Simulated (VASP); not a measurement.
# Run report: AlVN, geometry relaxation (part 4 of 5)

AlVN (interface cell, 9 atoms in the cell); Kohn-Sham DFT of a periodic cell, PBE, VASP PAW PBE potentials, recommended, no spin polarisation (VASP 6.6.1); cutoff 240 eV, 11×11×1 k-mesh, methfessel-paxton of 0.1 eV. 

Geometry of the input (Å; fractional positions):
```
2.9125  -0.0000  0.0000
-0.0000  2.9125  0.0000
0.0000  0.0000  21.9889
V  0.0000  0.0000  0.2729
V  0.5000  0.5000  0.3665
V  0.0000  0.0000  0.4602
N  0.5000  0.5000  0.2729
N  0.0000  0.0000  0.3665
N  0.5000  0.5000  0.4602
Al 0.5000  0.5000  0.5466
Al 0.0000  0.0000  0.6369
Al 0.5000  0.5000  0.7271
```

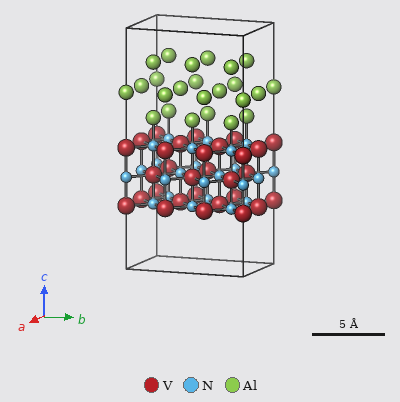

The geometry at step 1, counting from 0 (ball-and-stick view of the 2 × 3 repeat of the cell, with the vacuum cut short, seen slightly off an axis).

**Parts of OUTCAR, continued**
```
--------------------------------------- Ionic step       22  -------------------------------------------

 number of electron      62.9999957 magnetization

------------------------ aborting loop because EDIFF is reached ----------------------------------------

  FORCE on cell =-STRESS in cart. coord.  units (eV):
  Direction    XX          YY          ZZ          XY          YZ          ZX
  --------------------------------------------------------------------------------------
  -------------------------------------------------------------------------------------
  Total      -31.7188579    -31.7188579    -26.0745108      0.0000000      0.0000000      0.0000000
  in kB     -272.4554002   -272.4554002   -223.9721648      0.0000000      0.0000000      0.0000000
  external PRESSURE =    -256.2943217 kB  Pullay stress =       0.0000000 kB

 VOLUME and BASIS-vectors are now :
 -----------------------------------------------------------------------------
  energy-cutoff  :      240.00
  volume of cell :      186.52
      direct lattice vectors                 reciprocal lattice vectors
     2.912488010  0.000000000  0.000000000     0.343349053  0.000000000  0.000000000
     0.000000000  2.912488010  0.000000000     0.000000000  0.343349053  0.000000000
     0.000000000  0.000000000 21.988945920     0.000000000  0.000000000  0.045477396

 POSITION                                       TOTAL-FORCE (eV/Angst)
 -----------------------------------------------------------------------------------
      0.00000      0.00000      6.00000        -0.000000      0.000000      1.419758
      1.45624      1.45624      8.02946         0.000000     -0.000000     -0.002288
      0.00000      0.00000      9.92219         0.000000      0.000000      0.009725
      1.45624      1.45624      6.00000         0.000000      0.000000     -1.444669
      0.00000      0.00000      7.94904         0.000000      0.000000     -0.007435
      1.45624      1.45624     10.23208        -0.000000      0.000000      0.020699
      1.45624      1.45624     12.20562         0.000000      0.000000      0.005680
      0.00000      0.00000     14.15082         0.000000      0.000000      0.001134
      1.45624      1.45624     16.16090         0.000000      0.000000     -0.002604
 -----------------------------------------------------------------------------------
    total drift:                                0.000000      0.000000     -0.001565

  FREE ENERGIE OF THE ION-ELECTRON SYSTEM (eV)
  ---------------------------------------------------
  free  energy   TOTEN  =       -67.7572070235 eV

  energy  without entropy=      -67.7585623237  energy(sigma->0) =      -67.75765879

--------------------------------------- Ionic step       23  -------------------------------------------

 number of electron      62.9999957 magnetization

------------------------ aborting loop because EDIFF is reached ----------------------------------------

  FORCE on cell =-STRESS in cart. coord.  units (eV):
  Direction    XX          YY          ZZ          XY          YZ          ZX
  --------------------------------------------------------------------------------------
  -------------------------------------------------------------------------------------
  Total      -31.7210090    -31.7210090    -26.0774139      0.0000000      0.0000000      0.0000000
  in kB     -272.4738775   -272.4738775   -223.9971013      0.0000000      0.0000000      0.0000000
  external PRESSURE =    -256.3149521 kB  Pullay stress =       0.0000000 kB

 VOLUME and BASIS-vectors are now :
 -----------------------------------------------------------------------------
  energy-cutoff  :      240.00
  volume of cell :      186.52
      direct lattice vectors                 reciprocal lattice vectors
     2.912488010  0.000000000  0.000000000     0.343349053  0.000000000  0.000000000
     0.000000000  2.912488010  0.000000000     0.000000000  0.343349053  0.000000000
     0.000000000  0.000000000 21.988945920     0.000000000  0.000000000  0.045477396

 POSITION                                       TOTAL-FORCE (eV/Angst)
 -----------------------------------------------------------------------------------
      0.00000      0.00000      6.00000         0.000000      0.000000      1.417088
      1.45624      1.45624      8.02893         0.000000      0.000000     -0.002463
      0.00000      0.00000      9.92140        -0.000000      0.000000      0.009821
      1.45624      1.45624      6.00000         0.000000      0.000000     -1.448069
      2.91249      0.00000      7.94843         0.000000      0.000000      0.000087
      1.45624      1.45624     10.23279         0.000000      0.000000      0.020846
      1.45624      1.45624     12.20627         0.000000      0.000000      0.003229
      0.00000      0.00000     14.15072        -0.000000     -0.000000      0.005389
      1.45624      1.45624     16.16229         0.000000      0.000000     -0.005929
 -----------------------------------------------------------------------------------
    total drift:                                0.000000      0.000000     -0.002112

  FREE ENERGIE OF THE ION-ELECTRON SYSTEM (eV)
  ---------------------------------------------------
  free  energy   TOTEN  =       -67.7572152850 eV

  energy  without entropy=      -67.7585997959  energy(sigma->0) =      -67.75767679

--------------------------------------- Ionic step       24  -------------------------------------------

 number of electron      62.9999956 magnetization

 dipolmoment           0.000000      0.000000      0.034818 electrons x Angstroem

 Free energy of the ion-electron system (eV)
  ---------------------------------------------------
  ext. energy  EPLUGINS =         0.00000000
  ---------------------------------------------------
  free energy    TOTEN  =       -67.75725545 eV

  energy without entropy =      -67.75863194  energy(sigma->0) =      -67.75771428

 E-fermi :   3.8514     XC(G=0):  -7.4964

 val. band max:        3.8508667384   @ k =   0.2727   0.2727   0.0000
 cond. band min:       3.8728858254   @ k =   0.0909   0.0000   0.0000
 fundamental gap:      0.0220190870
 Fermi energy:         3.8513561235

 k-point     1 :       0.0000    0.0000    0.0000
  band No.  band energies     occupation
      1     -61.4978      2.00000
      2     -61.3630      2.00000
      3     -61.2794      2.00000
      4     -35.3720      2.00000
      5     -35.2372      2.00000
      6     -35.2372      2.00000
      7     -35.1768      2.00000
      8     -35.1726      2.00000
      9     -35.1726      2.00000
     10     -35.0455      2.00000
     11     -35.0455      2.00000
     12     -34.9295      2.00000
     13     -14.1187      2.00000
     14     -13.2338      2.00000
     15     -12.5068      2.00000
     16      -6.4453      2.00000
     17      -4.5741      2.00000
     18      -2.8428      2.00000
     19      -2.4764      2.00000
     20      -0.7249      2.00000
     21      -0.1152      2.00000
     22      -0.1152      2.00000
     23       0.2669      2.00000
     24       0.5315      2.00000
     25       0.7663      2.00000
     26       0.7663      2.00000
     27       1.2931      2.00000
     28       1.2931      2.00000
     29       1.2942      2.00000
     30       2.2275      2.00000
     31       3.1389      2.00000
     32       3.1389      2.00000
     33       3.1477      2.00000
     34       3.5497      2.00017
     35       4.0248     -0.03413
     36       4.2858     -0.00000
     37       4.4488     -0.00000

 k-point     2 :       0.0909    0.0000    0.0000
  band No.  band energies     occupation
      1     -61.4947      2.00000
      2     -61.3592      2.00000
      3     -61.2772      2.00000
      4     -35.3672      2.00000
      5     -35.2544      2.00000
      6     -35.2263      2.00000
      7     -35.1835      2.00000
      8     -35.1765      2.00000
      9     -35.1614      2.00000
     10     -35.0524      2.00000
     11     -35.0473      2.00000
     12     -34.9232      2.00000
     13     -14.0150      2.00000
     14     -13.1501      2.00000
     15     -12.4240      2.00000
     16      -6.3044      2.00000
     17      -4.4552      2.00000
     18      -2.8359      2.00000
     19      -2.4297      2.00000
     20      -1.0275      2.00000
     21      -0.5942      2.00000
     22      -0.3793      2.00000
     23      -0.0517      2.00000
     24       0.4529      2.00000
     25       0.4599      2.00000
     26       0.6508      2.00000
     27       0.8729      2.00000
     28       1.2461      2.00000
     29       1.9689      2.00000
     30       2.5748      2.00000
     31       3.0035      2.00000
     32       3.0304      2.00000
     33       3.3745      2.00000
     34       3.8729      0.64480
     35       4.4257     -0.00000
     36       4.5099     -0.00000
     37       4.7809     -0.00000

 k-point     3 :       0.1818    0.0000    0.0000
  band No.  band energies     occupation
      1     -61.4890      2.00000
      2     -61.3514      2.00000
      3     -61.2759      2.00000
      4     -35.3783      2.00000
      5     -35.3157      2.00000
      6     -35.2327      2.00000
      7     -35.2094      2.00000
      8     -35.2088      2.00000
      9     -35.1479      2.00000
     10     -35.0578      2.00000
     11     -35.0555      2.00000
     12     -34.9261      2.00000
     13     -13.7243      2.00000
     14     -12.9202      2.00000
     15     -12.1977      2.00000
     16      -5.8861      2.00000
     17      -4.1309      2.00000
     18      -2.9204      2.00000
     19      -2.4042      2.00000
     20      -1.8519      2.00000
     21      -1.1173      2.00000
     22      -0.9786      2.00000
     23      -0.6738      2.00000
     24      -0.5486      2.00000
     25      -0.1951      2.00000
     26       0.0674      2.00000
     27       0.8798      2.00000
     28       2.0417      2.00000
     29       2.7048      2.00000
     30       2.8844      2.00000
     31       3.0970      2.00000
     32       3.2091      2.00000
     33       3.6925      2.04715
     34       4.1781     -0.00004
     35       4.6843     -0.00000
     36       4.7509     -0.00000
     37       4.9378     -0.00000

 k-point     4 :       0.2727    0.0000    0.0000
  band No.  band energies     occupation
      1     -61.4809      2.00000
      2     -61.3382      2.00000
      3     -61.2765      2.00000
      4     -35.4109      2.00000
      5     -35.3888      2.00000
      6     -35.2910      2.00000
      7     -35.2471      2.00000
      8     -35.2011      2.00000
      9     -35.1372      2.00000
     10     -35.0584      2.00000
     11     -35.0461      2.00000
     12     -34.9280      2.00000
     13     -13.3007      2.00000
     14     -12.6030      2.00000
     15     -11.8844      2.00000
     16      -5.2029      2.00000
     17      -3.8029      2.00000
     18      -3.2037      2.00000
     19      -2.9502      2.00000
     20      -2.1606      2.00000
     21      -1.6824      2.00000
     22      -1.6175      2.00000
     23      -1.5090      2.00000
     24      -0.8626      2.00000
     25      -0.8101      2.00000
     26      -0.6635      2.00000
     27       1.2344      2.00000
     28       2.4797      2.00000
     29       2.8837      2.00000
     30       3.2468      2.00000
     31       3.3192      2.00000
     32       3.4283      2.00000
     33       3.7613      2.02303
     34       4.1531     -0.00017
     35       4.3312     -0.00000
     36       4.6990     -0.00000
     37       4.9095     -0.00000

 k-point     5 :       0.3636    0.0000    0.0000
  band No.  band energies     occupation
      1     -61.4734      2.00000
      2     -61.3248      2.00000
      3     -61.2779      2.00000
      4     -35.4565      2.00000
      5     -35.4505      2.00000
      6     -35.3620      2.00000
      7     -35.2496      2.00000
      8     -35.1937      2.00000
      9     -35.1206      2.00000
     10     -35.0696      2.00000
     11     -35.0201      2.00000
     12     -34.9435      2.00000
     13     -12.8423      2.00000
     14     -12.3001      2.00000
     15     -11.5764      2.00000
     16      -4.4332      2.00000
     17      -4.0664      2.00000
     18      -3.7216      2.00000
     19      -2.9199      2.00000
     20      -2.7138      2.00000
     21      -2.0978      2.00000
     22      -2.0358      2.00000
     23      -1.3629      2.00000
     24      -1.1909      2.00000
     25      -1.1853      2.00000
     26      -0.9868      2.00000
     27       0.5012      2.00000
     28       1.7167      2.00000
     29       2.9565      2.00000
     30       3.4483      2.00000
     31       3.6172      2.00456
     32       3.9478     -0.04217
     33       3.9605     -0.06439
     34       4.3572     -0.00000
     35       4.4247     -0.00000
     36       4.6556     -0.00000
     37       4.7029     -0.00000

 [... the levels of 15 k-points are left out ...]

 k-point    21 :       0.4545    0.4545    0.0000
  band No.  band energies     occupation
      1     -61.4445      2.00000
      2     -61.2889      2.00000
      3     -61.2567      2.00000
      4     -35.4516      2.00000
      5     -35.4489      2.00000
      6     -35.3643      2.00000
      7     -35.3571      2.00000
      8     -35.2850      2.00000
      9     -35.2081      2.00000
     10     -35.2072      2.00000
     11     -35.0270      2.00000
     12     -35.0160      2.00000
     13     -12.8553      2.00000
     14     -12.3358      2.00000
     15     -11.7699      2.00000
     16      -2.8619      2.00000
     17      -2.7355      2.00000
     18      -2.1903      2.00000
     19      -1.9108      2.00000
     20      -1.7721      2.00000
     21      -1.4379      2.00000
     22      -0.8701      2.00000
     23      -0.8653      2.00000
     24       0.2989      2.00000
     25       0.6667      2.00000
     26       1.1010      2.00000
     27       1.3141      2.00000
     28       1.6733      2.00000
     29       2.7104      2.00000
     30       3.0195      2.00000
     31       3.6609      2.02152
     32       3.7696      1.98878
     33       3.8413      1.16957
     34       4.0351     -0.02606
     35       4.3697     -0.00000
     36       5.1705     -0.00000
     37       5.1714     -0.00000

------------------------ aborting loop because EDIFF is reached ----------------------------------------

 vacuum level on the upper side and lower side of the slab       (xc-potential included)        -0.404        -0.927

  FORCE on cell =-STRESS in cart. coord.  units (eV):
  Direction    XX          YY          ZZ          XY          YZ          ZX
  --------------------------------------------------------------------------------------
  -------------------------------------------------------------------------------------
  Total      -31.7316184    -31.7316184    -26.0937901      0.0000000      0.0000000      0.0000000
  in kB     -272.5650092   -272.5650092   -224.1377686      0.0000000      0.0000000      0.0000000
  external PRESSURE =    -256.4225957 kB  Pullay stress =       0.0000000 kB

 VOLUME and BASIS-vectors are now :
 -----------------------------------------------------------------------------
  energy-cutoff  :      240.00
  volume of cell :      186.52
      direct lattice vectors                 reciprocal lattice vectors
     2.912488010  0.000000000  0.000000000     0.343349053  0.000000000  0.000000000
     0.000000000  2.912488010  0.000000000     0.000000000  0.343349053  0.000000000
     0.000000000  0.000000000 21.988945920     0.000000000  0.000000000  0.045477396

 POSITION                                       TOTAL-FORCE (eV/Angst)
 -----------------------------------------------------------------------------------
      0.00000      0.00000      6.00000         0.000000      0.000000      1.415318
      1.45624      1.45624      8.02849        -0.000000      0.000000      0.003112
      0.00000      0.00000      9.92214         0.000000      0.000000     -0.003796
      1.45624      1.45624      6.00000         0.000000     -0.000000     -1.447239
      0.00000      0.00000      7.94823         0.000000      0.000000      0.012815
      1.45624      1.45624     10.23519         0.000000      0.000000      0.005980
      1.45624      1.45624     12.20683         0.000000     -0.000000      0.015140
      2.91249      0.00000     14.15124         0.000000      0.000000      0.002848
      1.45624      1.45624     16.16217         0.000000      0.000000     -0.004179
 -----------------------------------------------------------------------------------
    total drift:                                0.000000     -0.000000     -0.002421

  FREE ENERGIE OF THE ION-ELECTRON SYSTEM (eV)
  ---------------------------------------------------
  free  energy   TOTEN  =       -67.7572554452 eV

  energy  without entropy=      -67.7586319443  energy(sigma->0) =      -67.75771428

 reached required accuracy - stopping structural energy minimisation

 vacuum level on the upper side and lower side of the slab         7.301         6.754
```

**CONTCAR**
```
AlVN
   1.00000000000000
     2.9124880100000001    0.0000000000000000    0.0000000000000000
     0.0000000000000000    2.9124880100000001    0.0000000000000000
     0.0000000000000000    0.0000000000000000   21.9889459199999990
  V               N               Al
     3     3     3
Selective dynamics
Direct
     0.0000000000000000    0.0000000000000000    0.2728643800000015   F   F   F
     0.5000000000000000    0.5000000000000000    0.3651149623125474   T   T   T
     0.0000000000000000    0.0000000000000000    0.4512331426656277   T   T   T
     0.5000000000000000    0.5000000000000000    0.2728643800000015   F   F   F
     0.0000000000000000    0.0000000000000000    0.3614646511292202   T   T   T
     0.5000000000000000    0.5000000000000000    0.4654699831200291   T   T   T
     0.5000000000000000    0.5000000000000000    0.5551347434583567   T   T   T
     1.0000000000000000    0.0000000000000000    0.6435613453429969   T   T   T
     0.5000000000000000    0.5000000000000000    0.7350132425167131   T   T   T

  0.00000000E+00  0.00000000E+00  0.00000000E+00
  0.00000000E+00  0.00000000E+00  0.00000000E+00
  0.00000000E+00  0.00000000E+00  0.00000000E+00
  0.00000000E+00  0.00000000E+00  0.00000000E+00
  0.00000000E+00  0.00000000E+00  0.00000000E+00
  0.00000000E+00  0.00000000E+00  0.00000000E+00
  0.00000000E+00  0.00000000E+00  0.00000000E+00
  0.00000000E+00  0.00000000E+00  0.00000000E+00
  0.00000000E+00  0.00000000E+00  0.00000000E+00
```

**Trajectory as extended XYZ (Å, eV, eV/Å), 22 of the 24 frames kept, from step=0 to step=23**
```
9
Lattice="2.9125 0.0000 0.0000 0.0000 2.9125 0.0000 0.0000 0.0000 21.9889" Properties=species:S:1:pos:R:3:forces:R:3 step=0 energy=-67.54387
V     0.0000    0.0000    6.0000    0.0000   0.0000   2.2021
V     1.4562    1.4562    8.0594    0.0000   0.0000  -0.1815
V     0.0000    0.0000   10.1189    0.0000   0.0000  -0.5905
N     1.4562    1.4562    6.0000    0.0000   0.0000  -1.2891
N     0.0000    0.0000    8.0594    0.0000   0.0000  -0.8818
N     1.4562    1.4562   10.1189    0.0000   0.0000  -0.5478
Al    1.4562    1.4562   12.0189    0.0000   0.0000   1.2401
Al    0.0000    0.0000   14.0039    0.0000   0.0000  -0.0342
Al    1.4562    1.4562   15.9889    0.0000   0.0000   0.0827
9
Lattice="2.9125 0.0000 0.0000 0.0000 2.9125 0.0000 0.0000 0.0000 21.9889" Properties=species:S:1:pos:R:3:forces:R:3 step=1 energy=-67.63566
V     0.0000    0.0000    6.0000    0.0000   0.0000   1.9765
V     1.4562    1.4562    8.0507    0.0000   0.0000  -0.1856
V     2.9125    0.0000   10.0904    0.0000   0.0000  -0.5444
N     1.4562    1.4562    6.0000    0.0000   0.0000  -1.4286
N     2.9125    0.0000    8.0169    0.0000   0.0000  -0.5298
N     1.4562    1.4562   10.0925    0.0000   0.0000   0.3087
Al    1.4562    1.4562   12.0787    0.0000   0.0000   0.2005
Al    2.9125    0.0000   14.0023    0.0000   0.0000   0.1051
Al    1.4562    1.4562   15.9929    0.0000   0.0000   0.0977
```

(Continued in part 5 of 5.)

Timing: the PBE relaxation behind this (9 atoms in its input) took 4.3 min on 2 MPI ranks of Intel Xeon 6975P-C (Granite Rapids). Launch command: `mpirun -np 2 vasp_std > vasp.out`. The host was shared with other jobs.

Checking the settings:

There is a fault in the input of the VASP run above. ENCUT = 240 eV lies below the default cutoff (ENMAX) of the N potential. An incomplete basis shows most in the stress, where it acts as a false pressure (Pulay stress), and so also in a relaxed cell. The usual choice for stresses is about 1.3 times the largest ENMAX.

So the calculation was run again with this line in the INCAR, and nothing else changed:

```
ENCUT = 520
```

|  | first run | second run |
| --- | --- | --- |
| pressure (GPa) | -25.64 | -3.03 |

With the change the pressure rises by 22.61 GPa. As far as this setting goes, the second run's values are the better ones. The other settings and the input cell are as before, and weren't tested.

Both runs used VASP 6.6.1, the later one in a build with local bug fixes that don't change this comparison. The second took 34 min on one core of an Intel Xeon 6975P-C, on a shared host.
